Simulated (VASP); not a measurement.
# Run report: BeCr3, geometry relaxation (part 4 of 4)

BeCr3 (4 atoms in the cell); Kohn-Sham DFT of a periodic cell, PBEsol, DFT+U, VASP PAW PBE potentials, recommended, spin-polarised (VASP 6.6.1); cutoff 600 eV, 6×6×6 k-mesh, fermi-dirac of 0.05 eV, collinear spins. The structure derives from a Materials Project entry. It belongs to a series of runs on one base structure; here: U = 6.

Geometry of the input (Å; fractional positions):
```
3.5112  0.0000  0.0000
0.0000  3.5112  0.0000
0.0000  0.0000  3.5112
Cr 0.5000  0.5000  0.0000
Cr 0.5000  0.0000  0.5000
Cr 0.0000  0.5000  0.5000
Be 0.0000  0.0000  0.0000
```

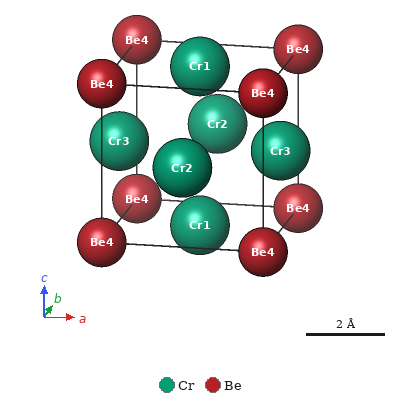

*The geometry at step 1, counting from 0 (spheres-only view of the cell of the calculation, seen slightly off an axis; atoms are numbered from 1 in the order of the input).*

## Parts of OUTCAR, continued
```
 k-point     5 :       0.1667    0.1667    0.0000
  band No.  band energies     occupation
      1     -33.3243      1.00000
      2     -33.3109      1.00000
      3     -33.2909      1.00000
      4     -33.1944      1.00000
      5     -33.1806      1.00000
      6     -33.1682      1.00000
      7     -33.1543      1.00000
      8     -33.1350      1.00000
      9     -33.1270      1.00000
     10      -0.3238      1.00000
     11       4.7500      1.00000
     12       5.0702      0.99939
     13       6.5863      0.00000
     14       6.6511      0.00000
     15       8.2768      0.00000
     16       9.0779      0.00000
     17       9.1112      0.00000
     18       9.1644      0.00000
     19       9.1807      0.00000
     20      11.4619      0.00000
     21      11.9668      0.00000
     22      12.0377      0.00000
     23      12.1528      0.00000
     24      12.7687      0.00000
     25      12.8879      0.00000
     26      13.0840      0.00000
     27      13.3273      0.00000
     28      13.3397      0.00000

 [... the levels of 14 k-points are left out ...]

 k-point    20 :       0.5000    0.5000    0.5000
  band No.  band energies     occupation
      1     -33.4169      1.00000
      2     -33.2820      1.00000
      3     -33.2820      1.00000
      4     -33.2820      1.00000
      5     -33.1569      1.00000
      6     -33.1569      1.00000
      7     -33.1097      1.00000
      8     -33.1097      1.00000
      9     -33.1097      1.00000
     10       3.1735      1.00000
     11       4.7608      1.00000
     12       4.7608      1.00000
     13       4.7608      1.00000
     14       6.3218      0.00000
     15       6.3218      0.00000
     16       6.3218      0.00000
     17       6.4480      0.00000
     18      10.9769      0.00000
     19      10.9769      0.00000
     20      10.9769      0.00000
     21      11.6137      0.00000
     22      11.6137      0.00000
     23      11.6137      0.00000
     24      12.3396      0.00000
     25      12.3396      0.00000
     26      13.3352      0.00000
     27      13.5847      0.00000
     28      13.5847      0.00000

------------------------ aborting loop because EDIFF is reached ----------------------------------------

  FORCE on cell =-STRESS in cart. coord.  units (eV):
  Direction    XX          YY          ZZ          XY          YZ          ZX
  --------------------------------------------------------------------------------------
  -------------------------------------------------------------------------------------
  Total       -0.0403849     -0.0403849     -0.0403849      0.0000000      0.0000000     -0.0000000
  in kB       -0.9412983     -0.9412983     -0.9412983      0.0000000      0.0000000     -0.0000000
  external PRESSURE =      -0.9412983 kB  Pullay stress =       0.0000000 kB

 VOLUME and BASIS-vectors are now :
 -----------------------------------------------------------------------------
  energy-cutoff  :      600.00
  volume of cell :       68.74
      direct lattice vectors                 reciprocal lattice vectors
     4.096385457  0.000000000 -0.000000000     0.244117652  0.000000000 -0.000000000
    -0.000000000  4.096385457  0.000000000    -0.000000000  0.244117652  0.000000000
     0.000000000  0.000000000  4.096385457     0.000000000 -0.000000000  0.244117652

 POSITION                                       TOTAL-FORCE (eV/Angst)
 -----------------------------------------------------------------------------------
      2.04819      2.04819      0.00000        -0.000000      0.000000      0.000000
      2.04819      0.00000      2.04819         0.000000      0.000000      0.000000
      0.00000      2.04819      2.04819        -0.000000      0.000000      0.000000
      0.00000      0.00000      0.00000         0.000000      0.000000      0.000000
 -----------------------------------------------------------------------------------
    total drift:                                0.000000      0.000000      0.000000

  FREE ENERGIE OF THE ION-ELECTRON SYSTEM (eV)
  ---------------------------------------------------
  free  energy   TOTEN  =       -20.7207052408 eV

  energy  without entropy=      -20.7083022075  energy(sigma->0) =      -20.71450372

 reached required accuracy - stopping structural energy minimisation

 total charge

# of ion       s       p       d       tot
------------------------------------------
    1        0.259   6.161   4.261  10.681
    2        0.259   6.161   4.261  10.681
    3        0.259   6.161   4.261  10.681
    4        0.411   0.380   0.000   0.792
--------------------------------------------------
tot          1.190  18.863  12.782  32.834

 magnetization (x)

# of ion       s       p       d       tot
------------------------------------------
    1        0.032   0.066   4.166   4.264
    2        0.032   0.066   4.166   4.264
    3        0.032   0.066   4.166   4.264
    4       -0.083  -0.061   0.000  -0.143
--------------------------------------------------
tot          0.012   0.138  12.497  12.647
```

## CONTCAR
```
BeCr3
   1.00000000000000
     4.0963854572501024    0.0000000000000000   -0.0000000000000000
    -0.0000000000000000    4.0963854572501024    0.0000000000000000
     0.0000000000000000    0.0000000000000000    4.0963854572501024
  Cr              Be
     3     1
Direct
     0.5000000000000000    0.5000000000000000    0.0000000000000000
     0.5000000000000000    0.0000000000000000    0.5000000000000000
     0.0000000000000000    0.5000000000000000    0.5000000000000000
     0.0000000000000000    0.0000000000000000    0.0000000000000000

  0.00000000E+00  0.00000000E+00  0.00000000E+00
  0.00000000E+00  0.00000000E+00  0.00000000E+00
  0.00000000E+00  0.00000000E+00  0.00000000E+00
  0.00000000E+00  0.00000000E+00  0.00000000E+00
```

## Trajectory as extended XYZ (Å, eV, eV/Å), 3 frames, from step=0 to step=2
```
4
Lattice="3.5112 0.0000 0.0000 0.0000 3.5112 0.0000 0.0000 0.0000 3.5112" Properties=species:S:1:pos:R:3:forces:R:3 step=0 energy=-16.83136
Cr    1.7556    1.7556    0.0000    0.0000   0.0000   0.0000
Cr    1.7556    0.0000    1.7556    0.0000   0.0000   0.0000
Cr    0.0000    1.7556    1.7556    0.0000   0.0000   0.0000
Be    0.0000    0.0000    0.0000    0.0000   0.0000   0.0000
4
Lattice="4.2430 0.0000 -0.0000 -0.0000 4.2430 0.0000 0.0000 0.0000 4.2430" Properties=species:S:1:pos:R:3:forces:R:3 step=1 energy=-20.56213
Cr    2.1215    2.1215    0.0000    0.0000   0.0000   0.0000
Cr    2.1215    0.0000    2.1215    0.0000   0.0000   0.0000
Cr    0.0000    2.1215    2.1215    0.0000   0.0000   0.0000
Be    0.0000    0.0000    0.0000    0.0000   0.0000   0.0000
4
Lattice="4.0964 0.0000 -0.0000 -0.0000 4.0964 0.0000 0.0000 0.0000 4.0964" Properties=species:S:1:pos:R:3:forces:R:3 step=2 energy=-20.72071
Cr    2.0482    2.0482    0.0000    0.0000   0.0000   0.0000
Cr    2.0482    0.0000    2.0482    0.0000   0.0000   0.0000
Cr    0.0000    2.0482    2.0482    0.0000   0.0000   0.0000
Be    0.0000    0.0000    0.0000    0.0000   0.0000   0.0000
```

## Results in brief

```csv
quantity,value
outcome,converged
space group (tolerance 0.01 Å),Pm-3m (221)
electrons treated,38
free energy,−20.7207 eV
Fermi energy,5.440 eV
gap on the k-point mesh,none (metallic)
net moment of the cell,13.98 μB
pressure,−0.09 GPa
final volume,68.74 Å³
largest force (length of the vector) at the end,under 0.001 eV/Å
final cell,"a = 4.096 Å, b = 4.096 Å, c = 4.096 Å, α = 90.00°, β = 90.00°, γ = 90.00°"
hardware,"1 thread of Intel Xeon (Granite Rapids), 96 GiB of memory available, shared host"
wall time,78 s
peak memory,0.2 GiB
```

## Remarks

The volume changed by more than 5 % on the plane waves of the start, so the result carries a basis error; a second relaxation from the end is advised.

Refining the calculation:

The output of the VASP run above holds a warning:

```
Your highest band is occupied at some k-points! Unless you are
performing a calculation for an insulator or semiconductor, without
unoccupied bands, you have included TOO FEW BANDS!! Please increase
the parameter NBANDS in file INCAR to ensure that the highest band
is unoccupied at all k-points. It is always recommended to include
a few unoccupied bands to accelerate the convergence of
molecular-dynamics runs (even for insulators or semiconductors),
since the presence of unoccupied bands improves wavefunction
prediction and helps to suppress 'band-crossings'.
```

With 28 bands the highest one wasn't always empty. A run without an empty band can't tell whether further states should be occupied, and if they should, its results are off.

So the calculation was run again with this line in the INCAR, all else as before:

```
NBANDS = 40
```

The warning no longer appears.

|  | first run | second run |
| --- | --- | --- |
| energy per atom, σ → 0 (eV) | -5.1786 | -5.1786 |
| relaxed volume per atom (Å³) | 17.18 | 17.18 |
| relaxed length of the first cell vector (Å) | 4.096 | 4.096 |
| size of the cell's net moment (μB) | 13.98 | 13.98 |

Here the values hardly move, which could only be known by checking.

Both runs used VASP 6.6.1, the later one in a build with local bug fixes. The second took 190 s on one core of an Intel Xeon Platinum 8375C, on a shared host.

Launch command:

```sh
cat potpaw_PBE.64/Cr_pv/POTCAR potpaw_PBE.64/Be/POTCAR > POTCAR
mpirun -np 1 vasp_std > vasp.out
```
